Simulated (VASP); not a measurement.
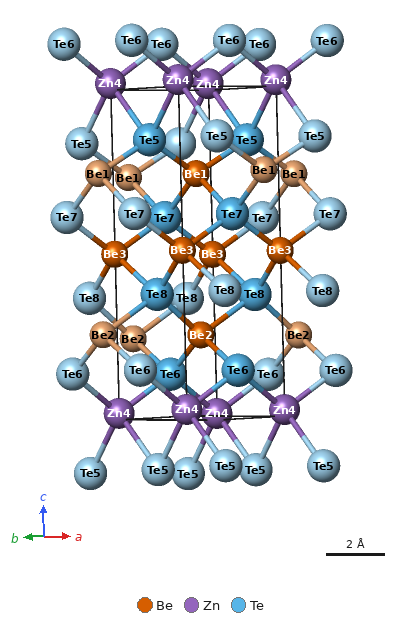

The starting structure (ball-and-stick view of the cell of the calculation, seen at an oblique angle; neighbours outside the cell are drawn fainter; atoms are numbered from 1 in the order of the input). Near neighbours in the crystal (not all of them lie inside the picture): Be has 4 Te at 2.26 to 2.62 Å; Zn has 4 Te at 2.38 to 3.02 Å; Te has 2 Be at 2.26 to 2.59 Å and 2 Zn at 2.38 to 3.02 Å; Te has 4 Be at 2.39 to 2.62 Å.

Geometry relaxation of Be3ZnTe4 (part 1 of 4)

The run: geometry relaxation of Be3ZnTe4 (8 atoms in the cell). Method and program: Kohn-Sham DFT of a periodic cell, PBE, VASP PAW PBE potentials, recommended, no spin polarisation (VASP 6.6.1).

The structure was built on a prototype by a generator; it need not be a known phase.

## INCAR
```
SYSTEM = Be3ZnTe4
ALGO     = Fast           ! electronic algorithm
EDIFF    = 1E-5           ! SCF threshold, eV
EDIFFG   = -0.03          ! ionic threshold
ENCUT    = 520            ! plane-wave cutoff, eV
GGA      = PE             ! functional
IBRION   = 2              ! ionic algorithm
ISIF     = 3              ! what is computed and relaxed
ISMEAR   = 0              ! smearing method
ISYM     = 0            
LASPH    = .True.         ! aspherical terms in the spheres
LCHARG   = .False.        ! write CHGCAR
LREAL    = Auto         
LWAVE    = .False.        ! write WAVECAR
NELM     = 80             ! most SCF steps
NSW      = 110            ! ionic steps
PREC     = Normal         ! precision mode
SIGMA    = 0.05           ! smearing width, eV
```

## KPOINTS
```
k-points
0
Gamma
  4 4 2
  0 0 0
```

## POSCAR
```
Be3ZnTe4
1.0
    4.1344441300     -0.0247850400     -0.0655465800
   -0.0247850400      4.0694568600     -0.0643301400
   -0.1868227400     -0.1833556100     11.4758721400
Be Zn Te
3 1 4
Direct
    0.5110375400      0.5107285200      0.7410897900
    0.4984430200      0.4850862800      0.2519650200
    0.9930540900      0.9958093900      0.5022788200
    0.0116469800      0.0193322300      0.0201606300
    0.0048949100      0.4552612700      0.8429925000
    0.4833160800      0.9266967800      0.1379579300
    0.5067034900      0.9839918200      0.6133414800
    0.0435420200      0.4573214000      0.3741975900
```

Run on 1 thread of Intel Xeon (Sapphire Rapids), 176 GiB of memory available, shared host.

Launched with:
```bash
cat potpaw_PBE.64/Be/POTCAR potpaw_PBE.64/Zn/POTCAR potpaw_PBE.64/Te/POTCAR > POTCAR
mpirun -np 1 vasp_std > vasp.out
```

## OSZICAR
```
N       E                     dE             d eps       ncg     rms          rms(c)
DAV:   1     0.223379176782E+03    0.22338E+03   -0.16266E+04  1040   0.144E+03
DAV:   2    -0.696710578289E+01   -0.23035E+03   -0.22510E+03  1216   0.270E+02
DAV:   3    -0.271134132983E+02   -0.20146E+02   -0.19990E+02  1296   0.863E+01
DAV:   4    -0.275949711762E+02   -0.48156E+00   -0.48107E+00  1312   0.130E+01
DAV:   5    -0.276104712583E+02   -0.15500E-01   -0.15498E-01  1518   0.224E+00    0.868E+00
RMM:   6    -0.269336612742E+02    0.67681E+00   -0.17095E+00  1040   0.785E+00    0.577E+00
RMM:   7    -0.268197174525E+02    0.11394E+00   -0.10248E+00  1044   0.548E+00    0.170E+00
RMM:   8    -0.268348430457E+02   -0.15126E-01   -0.20070E-01  1129   0.257E+00    0.744E-01
RMM:   9    -0.268276474647E+02    0.71956E-02   -0.51489E-02  1042   0.138E+00    0.272E-01
RMM:  10    -0.268275217629E+02    0.12570E-03   -0.78482E-03  1095   0.747E-01    0.120E-01
RMM:  11    -0.268276486301E+02   -0.12687E-03   -0.18192E-03  1060   0.228E-01    0.620E-02
RMM:  12    -0.268277231523E+02   -0.74522E-04   -0.48953E-04  1078   0.114E-01    0.206E-02
RMM:  13    -0.268277201094E+02    0.30430E-05   -0.97914E-05   968   0.608E-02
   1 F= -.26827720E+02 E0= -.26827720E+02  d E =-.268277E+02
       N       E                     dE             d eps       ncg     rms          rms(c)
DAV:   1    -0.276603910978E+02   -0.83267E+00   -0.12372E+02  1146   0.774E+01    0.630E+00
RMM:   2    -0.275696112083E+02    0.90780E-01   -0.37815E+00  1040   0.166E+01    0.247E+00
RMM:   3    -0.275068741621E+02    0.62737E-01   -0.32855E-01  1044   0.354E+00    0.151E+00
RMM:   4    -0.274780916591E+02    0.28783E-01   -0.11515E-01  1067   0.235E+00    0.967E-01
RMM:   5    -0.274714385267E+02    0.66531E-02   -0.33946E-02  1064   0.140E+00    0.295E-01
RMM:   6    -0.274714362996E+02    0.22271E-05   -0.86864E-03  1117   0.611E-01    0.132E-01
RMM:   7    -0.274715740557E+02   -0.13776E-03   -0.16198E-03  1099   0.316E-01    0.455E-02
RMM:   8    -0.274716061064E+02   -0.32051E-04   -0.52708E-04  1175   0.161E-01    0.274E-02
RMM:   9    -0.274716135421E+02   -0.74357E-05   -0.13476E-04   957   0.913E-02    0.175E-02
RMM:  10    -0.274716163212E+02   -0.27791E-05   -0.60116E-05   859   0.555E-02
   2 F= -.27471616E+02 E0= -.27471616E+02  d E =-.643896E+00
       N       E                     dE             d eps       ncg     rms          rms(c)
DAV:   1    -0.275289690612E+02   -0.57356E-01   -0.92373E+00  1248   0.179E+01    0.168E+00
RMM:   2    -0.275087077268E+02    0.20261E-01   -0.22469E-01  1040   0.393E+00    0.622E-01
RMM:   3    -0.275028557530E+02    0.58520E-02   -0.29089E-02  1044   0.101E+00    0.323E-01
RMM:   4    -0.275012609514E+02    0.15948E-02   -0.99002E-03  1074   0.621E-01    0.222E-01
RMM:   5    -0.275009607719E+02    0.30018E-03   -0.23826E-03  1068   0.407E-01    0.948E-02
RMM:   6    -0.275009410820E+02    0.19690E-04   -0.72546E-04  1073   0.180E-01    0.221E-02
RMM:   7    -0.275009559600E+02   -0.14878E-04   -0.17716E-04  1116   0.909E-02    0.216E-02
RMM:   8    -0.275009608847E+02   -0.49247E-05   -0.38374E-05   771   0.454E-02
   3 F= -.27500961E+02 E0= -.27500961E+02  d E =-.673241E+00
       N       E                     dE             d eps       ncg     rms          rms(c)
DAV:   1    -0.279600195383E+02   -0.45906E+00   -0.29540E+01  1154   0.323E+01    0.405E+00
RMM:   2    -0.277510075336E+02    0.20901E+00   -0.13815E+00  1041   0.820E+00    0.159E+00
RMM:   3    -0.277154137677E+02    0.35594E-01   -0.20427E-01  1042   0.318E+00    0.780E-01
RMM:   4    -0.277084138750E+02    0.69999E-02   -0.73883E-02  1085   0.162E+00    0.524E-01
RMM:   5    -0.277076583448E+02    0.75553E-03   -0.12672E-02  1060   0.987E-01    0.323E-01
RMM:   6    -0.277074513407E+02    0.20700E-03   -0.41943E-03  1047   0.420E-01    0.546E-02
RMM:   7    -0.277074043182E+02    0.47023E-04   -0.14151E-03  1065   0.255E-01    0.603E-02
RMM:   8    -0.277074338220E+02   -0.29504E-04   -0.52767E-04  1130   0.146E-01    0.447E-02
RMM:   9    -0.277074276165E+02    0.62055E-05   -0.95854E-05   998   0.799E-02
   4 F= -.27707428E+02 E0= -.27707428E+02  d E =-.206467E+00
       N       E                     dE             d eps       ncg     rms          rms(c)
DAV:   1    -0.278313976234E+02   -0.12396E+00   -0.10231E+01  1262   0.198E+01    0.242E+00
RMM:   2    -0.277561465149E+02    0.75251E-01   -0.48454E-01  1041   0.525E+00    0.962E-01
RMM:   3    -0.277436684257E+02    0.12478E-01   -0.67796E-02  1046   0.176E+00    0.456E-01
RMM:   4    -0.277409188949E+02    0.27495E-02   -0.25422E-02  1086   0.945E-01    0.308E-01
RMM:   5    -0.277406452061E+02    0.27369E-03   -0.45116E-03  1059   0.590E-01    0.184E-01
RMM:   6    -0.277405817192E+02    0.63487E-04   -0.14829E-03  1048   0.252E-01    0.316E-02
RMM:   7    -0.277405672417E+02    0.14477E-04   -0.50699E-04  1066   0.158E-01    0.368E-02
RMM:   8    -0.277405743970E+02   -0.71553E-05   -0.18299E-04  1100   0.888E-02    0.222E-02
RMM:   9    -0.277405732055E+02    0.11915E-05   -0.36861E-05   738   0.496E-02
   5 F= -.27740573E+02 E0= -.27740573E+02  d E =-.239612E+00
       N       E                     dE             d eps       ncg     rms          rms(c)
DAV:   1    -0.279002351435E+02   -0.15966E+00   -0.12590E+01  1110   0.210E+01    0.234E+00
RMM:   2    -0.278318880835E+02    0.68347E-01   -0.32290E-01  1040   0.486E+00    0.108E+00
RMM:   3    -0.278058277227E+02    0.26060E-01   -0.60167E-02  1042   0.144E+00    0.496E-01
RMM:   4    -0.278005682683E+02    0.52595E-02   -0.23513E-02  1048   0.928E-01    0.290E-01
RMM:   5    -0.278003534000E+02    0.21487E-03   -0.49098E-03  1066   0.581E-01    0.137E-01
RMM:   6    -0.278003856304E+02   -0.32230E-04   -0.14300E-03  1068   0.262E-01    0.264E-02
RMM:   7    -0.278004032341E+02   -0.17604E-04   -0.36565E-04  1105   0.134E-01    0.347E-02
RMM:   8    -0.278004117422E+02   -0.85081E-05   -0.90251E-05  1009   0.696E-02
   6 F= -.27800412E+02 E0= -.27800412E+02  d E =-.598385E-01
       N       E                     dE             d eps       ncg     rms          rms(c)
DAV:   1    -0.278058475945E+02   -0.54444E-02   -0.46170E-01  1312   0.386E+00    0.442E-01
RMM:   2    -0.278032655438E+02    0.25821E-02   -0.11083E-02  1040   0.849E-01    0.202E-01
RMM:   3    -0.278023127806E+02    0.95276E-03   -0.23569E-03  1042   0.291E-01    0.945E-02
RMM:   4    -0.278021422272E+02    0.17055E-03   -0.85231E-04  1054   0.179E-01    0.609E-02
RMM:   5    -0.278021300471E+02    0.12180E-04   -0.19460E-04  1053   0.116E-01    0.265E-02
RMM:   6    -0.278021309798E+02   -0.93275E-06   -0.60229E-05   925   0.524E-02
   7 F= -.27802131E+02 E0= -.27802131E+02  d E =-.615578E-01
       N       E                     dE             d eps       ncg     rms          rms(c)
DAV:   1    -0.278206806376E+02   -0.18551E-01   -0.10218E+00  1154   0.587E+00    0.802E-01
RMM:   2    -0.278156353019E+02    0.50453E-02   -0.34702E-02  1040   0.143E+00    0.335E-01
RMM:   3    -0.278132186555E+02    0.24166E-02   -0.59327E-03  1040   0.501E-01    0.155E-01
RMM:   4    -0.278127349062E+02    0.48375E-03   -0.21524E-03  1054   0.290E-01    0.101E-01
RMM:   5    -0.278126953363E+02    0.39570E-04   -0.53602E-04  1073   0.174E-01    0.442E-02
RMM:   6    -0.278126995943E+02   -0.42581E-05   -0.13128E-04  1078   0.799E-02    0.847E-03
RMM:   7    -0.278127023375E+02   -0.27432E-05   -0.34565E-05   715   0.420E-02
   8 F= -.27812702E+02 E0= -.27812702E+02  d E =-.105714E-01
       N       E                     dE             d eps       ncg     rms          rms(c)
DAV:   1    -0.278142146225E+02   -0.15150E-02   -0.11586E-01  1304   0.195E+00    0.270E-01
RMM:   2    -0.278136311755E+02    0.58345E-03   -0.38399E-03  1040   0.468E-01    0.112E-01
RMM:   3    -0.278133556582E+02    0.27552E-03   -0.69413E-04  1041   0.170E-01    0.526E-02
RMM:   4    -0.278133023789E+02    0.53279E-04   -0.24837E-04  1057   0.987E-02    0.361E-02
RMM:   5    -0.278132964051E+02    0.59738E-05   -0.65003E-05   961   0.600E-02
   9 F= -.27813296E+02 E0= -.27813296E+02  d E =-.111654E-01
       N       E                     dE             d eps       ncg     rms          rms(c)
DAV:   1    -0.278186689047E+02   -0.53665E-02   -0.42579E-01  1068   0.388E+00    0.363E-01
RMM:   2    -0.278173149126E+02    0.13540E-02   -0.10700E-02  1040   0.822E-01    0.138E-01
RMM:   3    -0.278170931892E+02    0.22172E-03   -0.15260E-03  1042   0.245E-01    0.692E-02
RMM:   4    -0.278170466438E+02    0.46545E-04   -0.50608E-04  1080   0.143E-01    0.465E-02
RMM:   5    -0.278170421632E+02    0.44806E-05   -0.10921E-04  1005   0.932E-02    0.247E-02
RMM:   6    -0.278170423697E+02   -0.20650E-06   -0.32696E-05   735   0.389E-02
  10 F= -.27817042E+02 E0= -.27817042E+02  d E =-.374596E-02
       N       E                     dE             d eps       ncg     rms          rms(c)
DAV:   1    -0.278203085397E+02   -0.32664E-02   -0.39396E-01  1092   0.373E+00    0.347E-01
RMM:   2    -0.278190507492E+02    0.12578E-02   -0.99491E-03  1040   0.792E-01    0.131E-01
RMM:   3    -0.278188482517E+02    0.20250E-03   -0.14264E-03  1042   0.236E-01    0.672E-02
RMM:   4    -0.278188055111E+02    0.42741E-04   -0.47062E-04  1082   0.138E-01    0.468E-02
RMM:   5    -0.278188010212E+02    0.44899E-05   -0.10449E-04   998   0.910E-02    0.245E-02
RMM:   6    -0.278188011207E+02   -0.99476E-07   -0.32216E-05   732   0.387E-02
  11 F= -.27818801E+02 E0= -.27818801E+02  d E =-.550472E-02
       N       E                     dE             d eps       ncg     rms          rms(c)
DAV:   1    -0.278191946249E+02   -0.39360E-03   -0.60495E-02  1264   0.148E+00    0.135E-01
RMM:   2    -0.278190012985E+02    0.19333E-03   -0.15341E-03  1040   0.313E-01    0.500E-02
RMM:   3    -0.278189725297E+02    0.28769E-04   -0.22116E-04  1044   0.916E-02    0.266E-02
RMM:   4    -0.278189672171E+02    0.53126E-05   -0.72264E-05  1010   0.539E-02
  12 F= -.27818967E+02 E0= -.27818967E+02  d E =-.567081E-02
       N       E                     dE             d eps       ncg     rms          rms(c)
DAV:   1    -0.278225726081E+02   -0.36001E-02   -0.23391E-01  1054   0.307E+00    0.296E-01
RMM:   2    -0.278216326499E+02    0.93996E-03   -0.85293E-03  1040   0.757E-01    0.117E-01
RMM:   3    -0.278214983379E+02    0.13431E-03   -0.10763E-03  1043   0.206E-01    0.648E-02
RMM:   4    -0.278214559162E+02    0.42422E-04   -0.35999E-04  1083   0.119E-01    0.398E-02
RMM:   5    -0.278214479055E+02    0.80107E-05   -0.77390E-05   976   0.779E-02
  13 F= -.27821448E+02 E0= -.27821448E+02  d E =-.248069E-02
       N       E                     dE             d eps       ncg     rms          rms(c)
DAV:   1    -0.278318131086E+02   -0.10357E-01   -0.16665E+00  1052   0.831E+00    0.785E-01
RMM:   2    -0.278250204616E+02    0.67926E-02   -0.60900E-02  1040   0.205E+00    0.307E-01
RMM:   3    -0.278240447650E+02    0.97570E-03   -0.75539E-03  1044   0.533E-01    0.171E-01
RMM:   4    -0.278237320634E+02    0.31270E-03   -0.25369E-03  1080   0.312E-01    0.106E-01
RMM:   5    -0.278236840046E+02    0.48059E-04   -0.54985E-04  1067   0.207E-01    0.536E-02
RMM:   6    -0.278236727274E+02    0.11277E-04   -0.16005E-04  1042   0.888E-02    0.117E-02
RMM:   7    -0.278236753841E+02   -0.26567E-05   -0.49420E-05   825   0.530E-02
  14 F= -.27823675E+02 E0= -.27823675E+02  d E =-.470817E-02
       N       E                     dE             d eps       ncg     rms          rms(c)
DAV:   1    -0.278261053797E+02   -0.24327E-02   -0.26154E-01  1126   0.295E+00    0.270E-01
RMM:   2    -0.278258397474E+02    0.26563E-03   -0.79757E-03  1040   0.653E-01    0.108E-01
RMM:   3    -0.278257455867E+02    0.94161E-04   -0.11376E-03  1044   0.224E-01    0.637E-02
RMM:   4    -0.278257149757E+02    0.30611E-04   -0.30963E-04  1074   0.118E-01    0.435E-02
RMM:   5    -0.278257091791E+02    0.57966E-05   -0.85589E-05  1039   0.742E-02
  15 F= -.27825709E+02 E0= -.27825709E+02  d E =-.203379E-02
       N       E                     dE             d eps       ncg     rms          rms(c)
DAV:   1    -0.278269685710E+02   -0.12536E-02   -0.40056E-01  1060   0.363E+00    0.330E-01
RMM:   2    -0.278265803321E+02    0.38824E-03   -0.12173E-02  1040   0.802E-01    0.131E-01
RMM:   3    -0.278264422781E+02    0.13805E-03   -0.17646E-03  1044   0.279E-01    0.788E-02
RMM:   4    -0.278263968471E+02    0.45431E-04   -0.47920E-04  1077   0.146E-01    0.554E-02
RMM:   5    -0.278263861941E+02    0.10653E-04   -0.13295E-04  1054   0.925E-02    0.195E-02
RMM:   6    -0.278263883112E+02   -0.21171E-05   -0.42252E-05   813   0.447E-02
  16 F= -.27826388E+02 E0= -.27826388E+02  d E =-.271293E-02
       N       E                     dE             d eps       ncg     rms          rms(c)
DAV:   1    -0.278264108947E+02   -0.24701E-04   -0.85142E-03  1224   0.527E-01    0.498E-02
RMM:   2    -0.278263998211E+02    0.11074E-04   -0.24800E-04  1040   0.120E-01    0.216E-02
RMM:   3    -0.278263953064E+02    0.45147E-05   -0.34322E-05   698   0.391E-02
  17 F= -.27826395E+02 E0= -.27826395E+02  d E =-.271992E-02
       N       E                     dE             d eps       ncg     rms          rms(c)
DAV:   1    -0.278278050559E+02   -0.14052E-02   -0.29481E-02  1114   0.138E+00    0.200E-01
RMM:   2    -0.278272688573E+02    0.53620E-03   -0.31101E-03  1040   0.463E-01    0.806E-02
RMM:   3    -0.278271709567E+02    0.97901E-04   -0.37435E-04  1042   0.121E-01    0.388E-02
RMM:   4    -0.278271483804E+02    0.22576E-04   -0.15550E-04  1066   0.708E-02    0.239E-02
RMM:   5    -0.278271478331E+02    0.54730E-06   -0.28258E-05   734   0.468E-02
  18 F= -.27827148E+02 E0= -.27827148E+02  d E =-.752527E-03
       N       E                     dE             d eps       ncg     rms          rms(c)
DAV:   1    -0.278289897110E+02   -0.18413E-02   -0.68333E-02  1116   0.205E+00    0.306E-01
RMM:   2    -0.278277207448E+02    0.12690E-02   -0.71616E-03  1040   0.701E-01    0.125E-01
RMM:   3    -0.278274796761E+02    0.24107E-03   -0.90061E-04  1041   0.187E-01    0.600E-02
RMM:   4    -0.278274237520E+02    0.55924E-04   -0.36872E-04  1067   0.109E-01    0.383E-02
RMM:   5    -0.278274208100E+02    0.29420E-05   -0.68050E-05   912   0.729E-02
  19 F= -.27827421E+02 E0= -.27827421E+02  d E =-.102550E-02
       N       E                     dE             d eps       ncg     rms          rms(c)
DAV:   1    -0.278279422295E+02   -0.51848E-03   -0.51138E-02  1126   0.130E+00    0.112E-01
RMM:   2    -0.278278507731E+02    0.91456E-04   -0.94391E-04  1040   0.244E-01    0.477E-02
RMM:   3    -0.278278229270E+02    0.27846E-04   -0.14328E-04  1045   0.773E-02    0.236E-02
RMM:   4    -0.278278148672E+02    0.80598E-05   -0.45407E-05   819   0.456E-02
  20 F= -.27827815E+02 E0= -.27827815E+02  d E =-.394057E-03
```

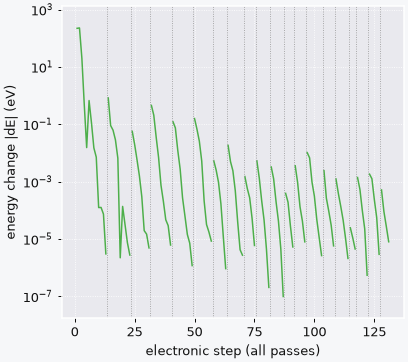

Convergence of the self-consistent field: energy change |dE| against the electronic step. Each stretch between dotted lines is the SCF of one geometry step of a relaxation. The 20 ionic steps take 3 to 13 electronic steps each. The density is held fixed in the first few steps, and dE rises again when its update begins.

Cost: the PBE cell relaxation behind this (8 atoms in its input) took 7.1 min of wall time on one MPI rank of Intel Xeon Platinum 8488C (Sapphire Rapids). The machine was shared with other jobs.

A closer look at the VASP input:

There is a warning in the output of the VASP run above:

```
You have a (more or less) 'small supercell' and for smaller cells
it is recommended to use the reciprocal-space projection scheme!
The real-space optimization is not efficient for small cells and it
is also less accurate ...
Therefore, set LREAL=.FALSE. in the INCAR file.
```

LREAL = Auto evaluates the projectors on a real-space grid. That approximation is meant to save time in large cells, and LREAL = .FALSE. avoids its error.

The run was repeated with this line in the INCAR, and nothing else changed:

```
LREAL = .FALSE.
```

The warning no longer appears.

|  | first run | second run |
| --- | --- | --- |
| energy per atom, σ → 0 (eV) | -3.4785 | -3.4779 |

Here the values hardly move, which could only be known by checking.

Both runs used VASP 6.6.1, the later one in a build with local bug fixes. The second took 295 s on one core of an Intel Xeon 6975P-C, on a shared host.
